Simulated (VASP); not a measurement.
Run report: Ga$_{2}$SnSe, geometry relaxation (part 5 of 5)

Ga$_{2}$SnSe (P1, 8 atoms in the cell); Kohn-Sham DFT of a periodic cell, PBE, VASP PAW PBE potentials, recommended, no spin polarisation (VASP 6.6.1); cutoff 520 eV, 3×5×4 k-mesh, Gaussian smearing of 0.15 eV. The structure was built on a prototype by a generator; it need not be a known phase.

Geometry of the input (Å; fractional positions):
```
8.9918  -0.0402  0.0731
-0.0201  4.5015  -0.0316
0.0474  -0.0409  5.8342
Ga 0.9931  0.4660  0.2611
Ga 0.4927  0.4807  0.2953
Ga 0.2501  0.0545  0.7473
Ga 0.7558  0.0223  0.7604
Sn 0.2491  0.5120  0.4916
Sn 0.7674  0.4868  0.5052
Se 0.9972  0.0432  0.9761
Se 0.4922  0.0211  0.9992
```

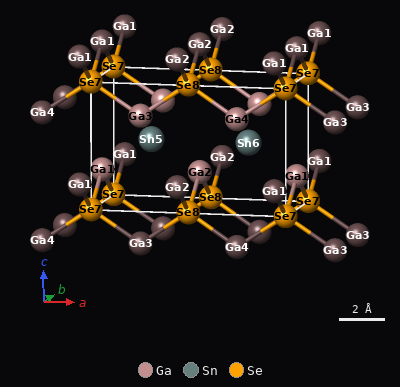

*The geometry at step 22, counting from 0 (ball-and-stick view of the cell of the calculation, seen slightly off an axis; neighbours outside the cell are drawn fainter; atoms are numbered from 1 in the order of the input).*

### Trajectory as extended XYZ (Å, eV, eV/Å), 23 of the 46 frames kept, from step=0 to step=45
```
8
Lattice="8.9918 -0.0402 0.0731 -0.0201 4.5015 -0.0316 0.0474 -0.0409 5.8342" Properties=species:S:1:pos:R:3:forces:R:3 step=0 energy=-26.98725
Ga    8.9331    2.0469    1.5815    1.4023   0.2198  -0.6943
Ga    4.4350    2.1321    1.7440    1.7655  -0.0547  -0.8906
Ga    2.2835    0.2047    4.3767    0.2100  -1.0969  -0.0902
Ga    6.8319    0.0387    4.4909   -0.4358  -0.8642  -0.3736
Sn    2.2528    2.2748    2.8703   -1.3820   1.1969   0.5036
Sn    6.9145    2.1397    2.9880   -1.9569   1.0350   0.5130
Se    9.0121    0.1145    5.7665    0.2244  -0.4127   0.7061
Se    4.4730    0.0341    5.8648    0.1725  -0.0232   0.3259
8
Lattice="9.1010 -0.0426 -0.0800 -0.0208 4.4510 -0.0843 -0.0518 -0.1091 5.8499" Properties=species:S:1:pos:R:3:forces:R:3 step=2 energy=-27.46076
Ga    9.0761    2.0127    1.3781   -0.2464   0.4569   0.1193
Ga    4.5357    2.0847    1.6086   -0.1185   0.1125  -0.2988
Ga    2.2457    0.1047    4.3439    0.0854  -0.3204  -0.1028
Ga    6.8206   -0.0520    4.3710   -0.3282  -0.1992  -0.2183
Sn    2.1712    2.2645    2.8347    0.4101   0.3518   0.1616
Sn    6.8635    2.1217    2.8756   -0.1503   0.2784  -0.0687
Se    9.0332    0.0257    5.6568    0.1594  -0.5744   0.2727
Se    4.4865    0.0717   -0.0322    0.1883  -0.1057   0.1350
8
Lattice="8.9604 -0.0042 0.0010 -0.0026 4.4058 -0.0762 0.0002 -0.0984 5.7977" Properties=species:S:1:pos:R:3:forces:R:3 step=4 energy=-27.59205
Ga    8.9482    2.0759    1.4540   -0.0031   0.3919   0.0198
Ga    4.4942    2.0950    1.6029   -0.1025   0.2113  -0.2560
Ga    2.2595    0.0814    4.3155    0.0503   0.2673   0.0495
Ga    6.7206   -0.0415    4.3692   -0.1544   0.2661   0.0077
Sn    2.1969    2.2983    2.8521    0.1060  -0.2976  -0.0250
Sn    6.7612    2.1683    2.9127   -0.0519  -0.1966  -0.0934
Se    0.0006    0.0215    5.7169    0.0002  -0.4407   0.2315
Se    4.4362    0.0800    0.0231    0.1555  -0.2019   0.0660
8
Lattice="8.9026 0.0141 0.0455 0.0060 4.4388 -0.0026 0.0288 -0.0022 5.7984" Properties=species:S:1:pos:R:3:forces:R:3 step=6 energy=-27.67794
Ga    8.8973    2.1854    1.5380    0.1627   0.1524  -0.1322
Ga    4.4721    2.1676    1.6250    0.0480   0.1136  -0.2792
Ga    2.2748    0.1610    4.3290    0.0025  -0.1224   0.0067
Ga    6.6713    0.0530    4.3934   -0.0060  -0.1276  -0.0346
Sn    2.2211    2.3658    2.9098   -0.1345   0.0661   0.0343
Sn    6.7177    2.2488    2.9759   -0.0886   0.1737   0.0386
Se    0.0368    0.0574    5.7512   -0.0662  -0.1268   0.2676
Se    4.4284    0.0701    0.0585    0.0820  -0.1291   0.0988
8
Lattice="8.8973 0.0132 0.0229 0.0055 4.4395 0.0178 0.0141 0.0245 5.7883" Properties=species:S:1:pos:R:3:forces:R:3 step=8 energy=-27.70612
Ga    8.8964    2.2241    1.5167   -0.0010   0.0429  -0.0058
Ga    4.4666    2.1917    1.5869   -0.0670   0.1227  -0.1322
Ga    2.2665    0.1726    4.3161   -0.0392  -0.0976   0.0526
Ga    6.6431    0.0662    4.3618    0.0490  -0.0761   0.0093
Sn    2.2124    2.3845    2.9163    0.0144   0.0207  -0.0127
Sn    6.6908    2.2749    2.9630    0.0775   0.0747  -0.0162
Se    0.0217    0.0479    5.7723   -0.0579   0.0094   0.0945
Se    4.4401    0.0529    0.0593    0.0241  -0.0966   0.0103
8
Lattice="8.8979 0.0121 0.0135 0.0049 4.4384 0.0215 0.0080 0.0293 5.7849" Properties=species:S:1:pos:R:3:forces:R:3 step=10 energy=-27.70814
Ga    8.8982    2.2324    1.5060   -0.0704   0.0191   0.0366
Ga    4.4658    2.1966    1.5732   -0.1151   0.1242  -0.0649
Ga    2.2631    0.1732    4.3113   -0.0481  -0.0824   0.0695
Ga    6.6357    0.0666    4.3502    0.0654  -0.0399   0.0209
Sn    2.2085    2.3879    2.9159    0.0761  -0.0177  -0.0354
Sn    6.6836    2.2802    2.9560    0.1316   0.0362  -0.0319
Se    0.0152    0.0432    5.7779   -0.0453   0.0461   0.0293
Se    4.4443    0.0476    0.0580    0.0057  -0.0855  -0.0240
8
Lattice="8.8758 0.0063 0.0134 0.0020 4.4400 0.0032 0.0079 0.0055 5.7719" Properties=species:S:1:pos:R:3:forces:R:3 step=12 energy=-27.71463
Ga    8.8707    2.2286    1.4951    0.0176   0.0075   0.0092
Ga    4.4440    2.2018    1.5486    0.0424   0.0942  -0.0265
Ga    2.2539    0.1452    4.3068   -0.0316   0.0572   0.0203
Ga    6.6225    0.0395    4.3407    0.0655   0.1205  -0.0167
Sn    2.2074    2.3751    2.8978   -0.0148  -0.1446   0.0428
Sn    6.6738    2.2705    2.9374   -0.0430  -0.1327  -0.0125
Se    0.0030    0.0115    0.0014   -0.0258   0.0504   0.0211
Se    4.4363    0.0341    0.0579   -0.0104  -0.0524  -0.0377
8
Lattice="8.8538 0.0013 0.0026 -0.0005 4.4338 -0.0019 0.0009 -0.0012 5.7557" Properties=species:S:1:pos:R:3:forces:R:3 step=14 energy=-27.71732
Ga    8.8448    2.2227    1.4789    0.0233   0.0223   0.0154
Ga    4.4278    2.2063    1.5291    0.0440   0.0782  -0.0547
Ga    2.2396    0.1378    4.2958   -0.0421  -0.0048   0.0278
Ga    6.6062    0.0351    4.3197    0.0678   0.0598  -0.0249
Sn    2.1991    2.3589    2.8858   -0.0054  -0.1108   0.0498
Sn    6.6541    2.2555    2.9164   -0.0569  -0.0710  -0.0044
Se    8.8534    0.0145    0.0092   -0.0136   0.0393   0.0269
Se    4.4261    0.0235    0.0504   -0.0171  -0.0131  -0.0360
8
Lattice="8.8576 -0.0018 -0.0064 -0.0021 4.4365 -0.0038 -0.0049 -0.0036 5.7547" Properties=species:S:1:pos:R:3:forces:R:3 step=16 energy=-27.71977
Ga    8.8463    2.2228    1.4697    0.0132   0.0042   0.0131
Ga    4.4273    2.2137    1.5183    0.0282   0.0164  -0.0117
Ga    2.2336    0.1346    4.2954   -0.0239  -0.0484   0.0009
Ga    6.6088    0.0345    4.3114    0.0370  -0.0201  -0.0157
Sn    2.1974    2.3515    2.8840    0.0068  -0.0214   0.0377
Sn    6.6528    2.2493    2.9070   -0.0472   0.0164   0.0087
Se    8.8548    0.0133    0.0039   -0.0043   0.0352   0.0102
Se    4.4281    0.0171    0.0439   -0.0099   0.0177  -0.0431
8
Lattice="8.8641 -0.0062 -0.0190 -0.0042 4.4407 -0.0063 -0.0131 -0.0068 5.7540" Properties=species:S:1:pos:R:3:forces:R:3 step=18 energy=-27.72015
Ga    8.8498    2.2232    1.4570   -0.0055  -0.0005   0.0226
Ga    4.4272    2.2244    1.5034    0.0055  -0.0420   0.0283
Ga    2.2253    0.1304    4.2952   -0.0319  -0.1164  -0.0057
Ga    6.6134    0.0339    4.3001    0.0263  -0.0999  -0.0263
Sn    2.1951    2.3413    2.8818    0.0351   0.0614   0.0310
Sn    6.6518    2.2410    2.8943   -0.0271   0.1007  -0.0012
Se    8.8581    0.0117   -0.0037    0.0066   0.0360  -0.0017
Se    4.4315    0.0082    0.0348   -0.0089   0.0607  -0.0469
8
Lattice="8.8651 -0.0042 -0.0111 -0.0032 4.4386 -0.0055 -0.0080 -0.0059 5.7552" Properties=species:S:1:pos:R:3:forces:R:3 step=20 energy=-27.72126
Ga    8.8527    2.2235    1.4657    0.0080   0.0060   0.0229
Ga    4.4299    2.2206    1.5106    0.0068  -0.0095   0.0090
Ga    2.2298    0.1296    4.2969   -0.0236  -0.0620  -0.0002
Ga    6.6170    0.0331    4.3068    0.0261  -0.0376  -0.0149
Sn    2.1985    2.3444    2.8850    0.0068  -0.0033   0.0194
Sn    6.6550    2.2450    2.9016   -0.0190   0.0292  -0.0028
Se    8.8602    0.0136    0.0023    0.0015   0.0344   0.0027
Se    4.4316    0.0127    0.0386   -0.0065   0.0429  -0.0361
8
Lattice="8.8962 -0.0033 0.0080 -0.0028 4.4361 -0.0083 0.0044 -0.0094 5.7630" Properties=species:S:1:pos:R:3:forces:R:3 step=22 energy=-27.72327
Ga    8.8883    2.2274    1.4910    0.0624   0.0273   0.0769
Ga    4.4513    2.2273    1.5163   -0.0217  -0.0201   0.0184
Ga    2.2374    0.1082    4.3103   -0.0041   0.0533   0.0240
Ga    6.6626    0.0242    4.3214   -0.0070   0.0660   0.0169
Sn    2.2180    2.3341    2.9038   -0.0418  -0.1225  -0.0762
Sn    6.6779    2.2479    2.9163   -0.0027  -0.0793  -0.0416
Se    8.8893    0.0238    0.0244    0.0051   0.0257  -0.0052
Se    4.4441    0.0181    0.0374    0.0099   0.0497  -0.0132
8
Lattice="8.8939 -0.0033 0.0058 -0.0028 4.4378 -0.0074 0.0030 -0.0082 5.7637" Properties=species:S:1:pos:R:3:forces:R:3 step=25 energy=-27.72380
Ga    8.8857    2.2282    1.4894    0.0483   0.0279   0.0662
Ga    4.4494    2.2275    1.5164   -0.0201  -0.0171   0.0165
Ga    2.2366    0.1111    4.3102   -0.0053   0.0290   0.0199
Ga    6.6586    0.0261    4.3208   -0.0027   0.0422   0.0082
Sn    2.2160    2.3357    2.9027   -0.0308  -0.0986  -0.0606
Sn    6.6761    2.2486    2.9156   -0.0010  -0.0562  -0.0325
Se    8.8872    0.0231    0.0220    0.0021   0.0248  -0.0030
Se    4.4432    0.0179    0.0372    0.0095   0.0479  -0.0147
8
Lattice="8.8925 -0.0032 0.0053 -0.0028 4.4383 -0.0067 0.0026 -0.0073 5.7640" Properties=species:S:1:pos:R:3:forces:R:3 step=27 energy=-27.72412
Ga    8.8845    2.2290    1.4897    0.0440   0.0276   0.0592
Ga    4.4486    2.2280    1.5167   -0.0155  -0.0095   0.0099
Ga    2.2359    0.1119    4.3104   -0.0078   0.0082   0.0151
Ga    6.6573    0.0271    4.3207    0.0001   0.0324   0.0018
Sn    2.2154    2.3358    2.9028   -0.0220  -0.0859  -0.0415
Sn    6.6748    2.2491    2.9155   -0.0069  -0.0420  -0.0297
Se    8.8858    0.0234    0.0214    0.0022   0.0242  -0.0012
Se    4.4426    0.0183    0.0368    0.0059   0.0451  -0.0135
8
Lattice="8.8791 -0.0022 0.0005 -0.0023 4.4426 -0.0005 -0.0004 0.0008 5.7660" Properties=species:S:1:pos:R:3:forces:R:3 step=29 energy=-27.72528
Ga    8.8732    2.2358    1.4923   -0.0045   0.0153  -0.0033
Ga    4.4403    2.2321    1.5187   -0.0236  -0.0169  -0.0158
Ga    2.2299    0.1196    4.3120   -0.0129  -0.0652  -0.0138
Ga    6.6450    0.0360    4.3190   -0.0001  -0.0348  -0.0166
Sn    2.2092    2.3370    2.9028    0.0237   0.0027   0.0260
Sn    6.6632    2.2532    2.9142    0.0025   0.0292   0.0007
Se    8.8725    0.0258    0.0166    0.0128   0.0308   0.0214
Se    4.4363    0.0214    0.0336    0.0021   0.0388   0.0014
8
Lattice="8.8805 -0.0023 0.0010 -0.0023 4.4421 -0.0011 -0.0001 -0.0001 5.7658" Properties=species:S:1:pos:R:3:forces:R:3 step=31 energy=-27.72531
Ga    8.8744    2.2351    1.4920    0.0022   0.0165   0.0060
Ga    4.4411    2.2317    1.5185   -0.0231  -0.0174  -0.0130
Ga    2.2305    0.1188    4.3118   -0.0105  -0.0626  -0.0128
Ga    6.6463    0.0351    4.3192   -0.0008  -0.0281  -0.0151
Sn    2.2098    2.3369    2.9028    0.0178   0.0040   0.0209
Sn    6.6644    2.2528    2.9144    0.0023   0.0240  -0.0037
Se    8.8738    0.0256    0.0171    0.0102   0.0272   0.0183
Se    4.4370    0.0211    0.0339    0.0019   0.0365  -0.0005
8
Lattice="8.8786 -0.0017 0.0001 -0.0020 4.4430 -0.0002 -0.0008 0.0012 5.7669" Properties=species:S:1:pos:R:3:forces:R:3 step=33 energy=-27.72544
Ga    8.8728    2.2368    1.4923   -0.0012   0.0108   0.0029
Ga    4.4397    2.2324    1.5187   -0.0138  -0.0106  -0.0096
Ga    2.2293    0.1190    4.3123   -0.0103  -0.0509  -0.0133
Ga    6.6444    0.0362    4.3191   -0.0002  -0.0144  -0.0106
Sn    2.2093    2.3375    2.9036    0.0134  -0.0069   0.0138
Sn    6.6628    2.2543    2.9144   -0.0005   0.0078  -0.0009
Se    8.8721    0.0267    0.0164    0.0124   0.0301   0.0192
Se    4.4361    0.0223    0.0334    0.0002   0.0341  -0.0015
8
Lattice="8.8735 0.0004 -0.0030 -0.0010 4.4455 0.0024 -0.0027 0.0045 5.7712" Properties=species:S:1:pos:R:3:forces:R:3 step=35 energy=-27.72586
Ga    8.8684    2.2426    1.4929   -0.0092   0.0081  -0.0071
Ga    4.4354    2.2344    1.5189    0.0052   0.0031  -0.0155
Ga    2.2258    0.1183    4.3143   -0.0053  -0.0319  -0.0066
Ga    6.6391    0.0387    4.3191    0.0078   0.0030  -0.0131
Sn    2.2086    2.3398    2.9070    0.0019  -0.0203   0.0189
Sn    6.6586    2.2597    2.9150   -0.0087  -0.0082   0.0026
Se    8.8680    0.0311    0.0146    0.0092   0.0280   0.0177
Se    4.4338    0.0266    0.0317   -0.0010   0.0183   0.0031
8
Lattice="8.8713 0.0017 -0.0038 -0.0003 4.4415 0.0020 -0.0033 0.0039 5.7718" Properties=species:S:1:pos:R:3:forces:R:3 step=37 energy=-27.72631
Ga    8.8664    2.2430    1.4924   -0.0026   0.0152  -0.0010
Ga    4.4336    2.2323    1.5173    0.0057   0.0101  -0.0046
Ga    2.2242    0.1145    4.3139   -0.0145  -0.0201   0.0004
Ga    6.6373    0.0384    4.3178    0.0045   0.0074   0.0002
Sn    2.2088    2.3362    2.9079   -0.0015  -0.0408   0.0035
Sn    6.6567    2.2585    2.9141   -0.0051  -0.0069  -0.0030
Se    8.8666    0.0349    0.0153    0.0097   0.0224   0.0123
Se    4.4327    0.0299    0.0313    0.0040   0.0127  -0.0078
8
Lattice="8.8652 0.0039 -0.0043 0.0008 4.4341 0.0012 -0.0036 0.0029 5.7707" Properties=species:S:1:pos:R:3:forces:R:3 step=39 energy=-27.72654
Ga    8.8610    2.2436    1.4923    0.0063   0.0101   0.0079
Ga    4.4302    2.2290    1.5149    0.0079   0.0130   0.0057
Ga    2.2209    0.1087    4.3125   -0.0100  -0.0022   0.0136
Ga    6.6331    0.0387    4.3156    0.0046   0.0110   0.0126
Sn    2.2086    2.3277    2.9082   -0.0019  -0.0370  -0.0072
Sn    6.6516    2.2557    2.9120   -0.0110  -0.0040  -0.0064
Se    8.8623    0.0413    0.0169    0.0090   0.0094  -0.0080
Se    4.4296    0.0352    0.0305   -0.0050  -0.0003  -0.0182
8
Lattice="8.8660 0.0037 -0.0044 0.0007 4.4348 0.0013 -0.0037 0.0030 5.7711" Properties=species:S:1:pos:R:3:forces:R:3 step=41 energy=-27.72654
Ga    8.8617    2.2435    1.4922    0.0068   0.0115   0.0085
Ga    4.4305    2.2292    1.5150    0.0088   0.0140   0.0062
Ga    2.2212    0.1090    4.3127   -0.0092   0.0007   0.0141
Ga    6.6336    0.0386    4.3157    0.0032   0.0114   0.0141
Sn    2.2087    2.3287    2.9084    0.0000  -0.0450  -0.0078
Sn    6.6523    2.2561    2.9123   -0.0121  -0.0034  -0.0080
Se    8.8629    0.0409    0.0167    0.0090   0.0094  -0.0079
Se    4.4301    0.0349    0.0306   -0.0064   0.0014  -0.0192
8
Lattice="8.8662 0.0038 -0.0042 0.0007 4.4347 0.0012 -0.0035 0.0029 5.7712" Properties=species:S:1:pos:R:3:forces:R:3 step=43 energy=-27.72663
Ga    8.8620    2.2439    1.4926    0.0059   0.0099   0.0080
Ga    4.4307    2.2293    1.5151    0.0074   0.0124   0.0031
Ga    2.2212    0.1087    4.3129   -0.0083  -0.0067   0.0148
Ga    6.6339    0.0388    4.3161    0.0025   0.0116   0.0105
Sn    2.2089    2.3279    2.9085   -0.0019  -0.0276  -0.0056
Sn    6.6523    2.2560    2.9123   -0.0086  -0.0041  -0.0054
Se    8.8633    0.0413    0.0170    0.0076   0.0068  -0.0084
Se    4.4301    0.0352    0.0305   -0.0047  -0.0024  -0.0172
8
Lattice="8.8660 0.0041 -0.0036 0.0009 4.4342 0.0010 -0.0031 0.0027 5.7712" Properties=species:S:1:pos:R:3:forces:R:3 step=45 energy=-27.72680
Ga    8.8622    2.2447    1.4935    0.0028   0.0066   0.0049
Ga    4.4310    2.2295    1.5151    0.0012   0.0140   0.0013
Ga    2.2207    0.1077    4.3134   -0.0079  -0.0186   0.0164
Ga    6.6342    0.0394    4.3168    0.0037   0.0006   0.0068
Sn    2.2092    2.3251    2.9085    0.0018  -0.0095  -0.0012
Sn    6.6519    2.2555    2.9123   -0.0060   0.0026  -0.0015
Se    8.8636    0.0427    0.0178    0.0048   0.0053  -0.0093
Se    4.4298    0.0362    0.0302   -0.0004  -0.0011  -0.0174
```

### Summary

| quantity | value |
| --- | --- |
| outcome | converged |
| space group (tolerance 0.01 Å) | P1 (1) |
| electrons treated | 92 |
| free energy | −27.7268 eV |
| gap on the k-point mesh | none (metallic) |
| pressure | 0.14 GPa |
| final volume | 226.89 Å³ |
| largest force (length of the vector) at the end | 0.026 eV/Å |
| final cell | a = 8.866 Å, b = 4.434 Å, c = 5.771 Å, α = 89.96°, β = 90.05°, γ = 89.96° |
| wall time | 15 min (CPU time 60 min) |
| peak memory | 0.39 GiB |

Hardware used: 4 MPI ranks of Intel Xeon Platinum 8488C (Sapphire Rapids). The host was shared with other jobs.

Refining the calculation:

The output of the VASP run above holds a warning:

```
You have a (more or less) 'small supercell' and for smaller cells
it is recommended to use the reciprocal-space projection scheme!
The real-space optimization is not efficient for small cells and it
is also less accurate ...
Therefore, set LREAL=.FALSE. in the INCAR file.
```

LREAL = Auto evaluates the projectors on a real-space grid. That approximation is meant to save time in large cells, and LREAL = .FALSE. avoids its error.

So the calculation was run again with this line in the INCAR, all else as before:

```
LREAL = .FALSE.
```

The warning no longer appears.

|  | first run | second run |
| --- | --- | --- |
| energy per atom, σ → 0 (eV) | -3.4648 | -3.4647 |
| relaxed volume per atom (Å³) | 28.36 | 28.47 |
| relaxed length of the first cell vector (Å) | 8.866 | 8.883 |
| relaxed length of the second cell vector (Å) | 4.434 | 4.441 |
| relaxed length of the third cell vector (Å) | 5.771 | 5.775 |

Here the values hardly move, which could only be known by checking.

Both runs used VASP 6.6.1, the later one in a build with local bug fixes. The second took 42 min on one core of an Intel Xeon 6975P-C, on a shared host.

Launch command:

```sh
cat potpaw_PBE.64/Ga_d/POTCAR potpaw_PBE.64/Sn_d/POTCAR potpaw_PBE.64/Se/POTCAR > POTCAR
mpirun -np 4 vasp_std > vasp.out
```
